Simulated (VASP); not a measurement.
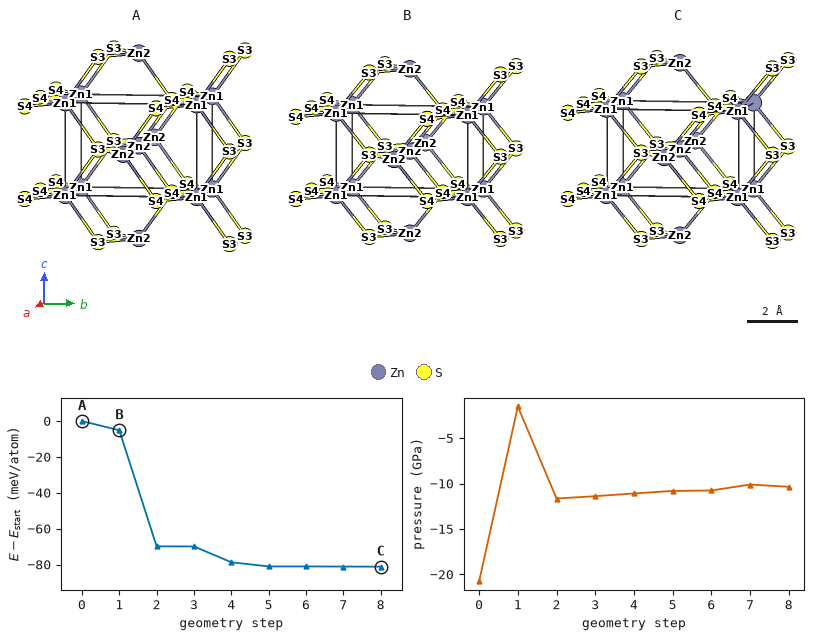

Frames of a relaxation of a crystal of ZnS (a generated structure, set up in Imm2), marked on the history of the run. A ball-and-stick model of the cell of the calculation, seen from a free direction.

The run lets the atoms and part of the cell move.

Level of theory: VASP, Kohn-Sham DFT of a periodic cell, LDA, VASP PAW LDA potentials, recommended.

Input
```
SYSTEM = ZnS
PREC     = Accurate       ! precision mode
ENCUT    = 220            ! plane-wave cutoff, eV
EDIFF    = 1E-6           ! SCF threshold, eV
ISMEAR   = 0              ! smearing method
SIGMA    = 0.02           ! smearing width, eV
LREAL    = .FALSE.        ! projectors in reciprocal space
LASPH    = .TRUE.         ! aspherical terms in the spheres
NELM     = 80             ! most SCF steps
ALGO     = Fast           ! electronic algorithm
ISIF     = 3              ! what is computed and relaxed
LWAVE    = .FALSE.        ! write WAVECAR
LCHARG   = .FALSE.        ! write CHGCAR
IBRION   = 2              ! ionic algorithm
NSW      = 60             ! ionic steps
EDIFFG   = -0.01          ! ionic threshold
LATTICE_CONSTRAINTS= .FALSE. .FALSE. .TRUE.
```

Run as
```bash
cat potpaw_LDA.64/Zn/POTCAR potpaw_LDA.64/S/POTCAR > POTCAR
mpirun -np 1 vasp_std > vasp.out
```

> What happens along the run?

The largest moves relative to the cell, 0.044 Å, are those of Zn1, Zn2, S3 and S4. Zn1 goes along −b. Largest moves by element: Zn 0.044 Å, S 0.044 Å. Cell: a unchanged at 3.829 Å, b unchanged at 5.416 Å, c 3.786 → 3.523 Å (−6.9 %). Volume −6.9 %. Among the contacts that change: Zn1–S3 2.327 → 2.276 Å, Zn1–S4 2.345 → 2.295 Å. Bond angles that change, for instance: S3–Zn1–S3 108.9° → 101.4°, Zn1–S3–Zn1 108.9° → 101.4°, S4–Zn1–S4 109.5° → 113.0°. The space group stays Imm2 (No. 44). The energy falls by 81.2 meV per atom in 8 geometry steps. The largest force component goes from 0.054 to 0.00038 eV/Å. Pressure: −20.75 GPa at the start and −10.36 GPa at the end. From step 0 to 1: volume −11.3 %, energy −5.1 meV per atom. From step 1 to 8: Zn and S atoms move most (0.04 Å), volume +4.9 %, energy −76.0 meV per atom.

| step | E − E(0), meV/atom | largest force component, eV/Å | pressure, GPa | volume, Å³/atom |
| --- | --- | --- | --- | --- |
| 0 | 0.00 | 0.0541 | -20.75 | 19.627 |
| 1 | -5.15 | 1.3180 | -1.51 | 17.409 |
| 2 | -69.85 | 0.5069 | -11.64 | 18.506 |
| 3 | -69.90 | 0.5236 | -11.39 | 18.474 |
| 4 | -78.72 | 0.2318 | -11.09 | 18.389 |
| 5 | -81.04 | 0.0062 | -10.81 | 18.323 |
| 6 | -81.04 | 0.0189 | -10.76 | 18.320 |
| 7 | -81.11 | 0.0116 | -10.10 | 18.228 |
| 8 | -81.18 | 0.0004 | -10.36 | 18.264 |

The LDA cell relaxation behind this (4 atoms in its input) took 27 s of wall time on one MPI rank of Intel Xeon Platinum 8259CL (Skylake/Cascade Lake). The host was shared with other jobs.

Checking the settings:

A setting needs another look in the VASP run above. ENCUT = 220 eV lies below the default cutoff (ENMAX) of the Zn potential. An incomplete basis shows most in the stress, where it acts as a false pressure (Pulay stress), and so also in a relaxed cell. The usual choice for stresses is about 1.3 times the largest ENMAX.

So the calculation was run again with this line in the INCAR, and nothing else changed:

```
ENCUT = 360
```

|  | first run | second run |
| --- | --- | --- |
| relaxed volume per atom (Å³) | 18.26 | 19.24 |
| relaxed length of the third cell vector (Å) | 3.523 | 3.711 |
| gap on the k mesh (eV) | 1.76 | 1.85 |

With the change the relaxed volume per atom grows by 0.98 Å³ (5.4 %) and the gap rises by 0.09 eV. As far as this setting goes, the second run's values are the better ones. The other settings and the input cell are as before, and weren't tested. Both runs hold part of the cell fixed (LATTICE_CONSTRAINTS).

Both runs used VASP 6.6.1, the later one in a build with local bug fixes that don't change this comparison. The second took 22 s on one core of an Intel Xeon Platinum 8375C, on a shared host.
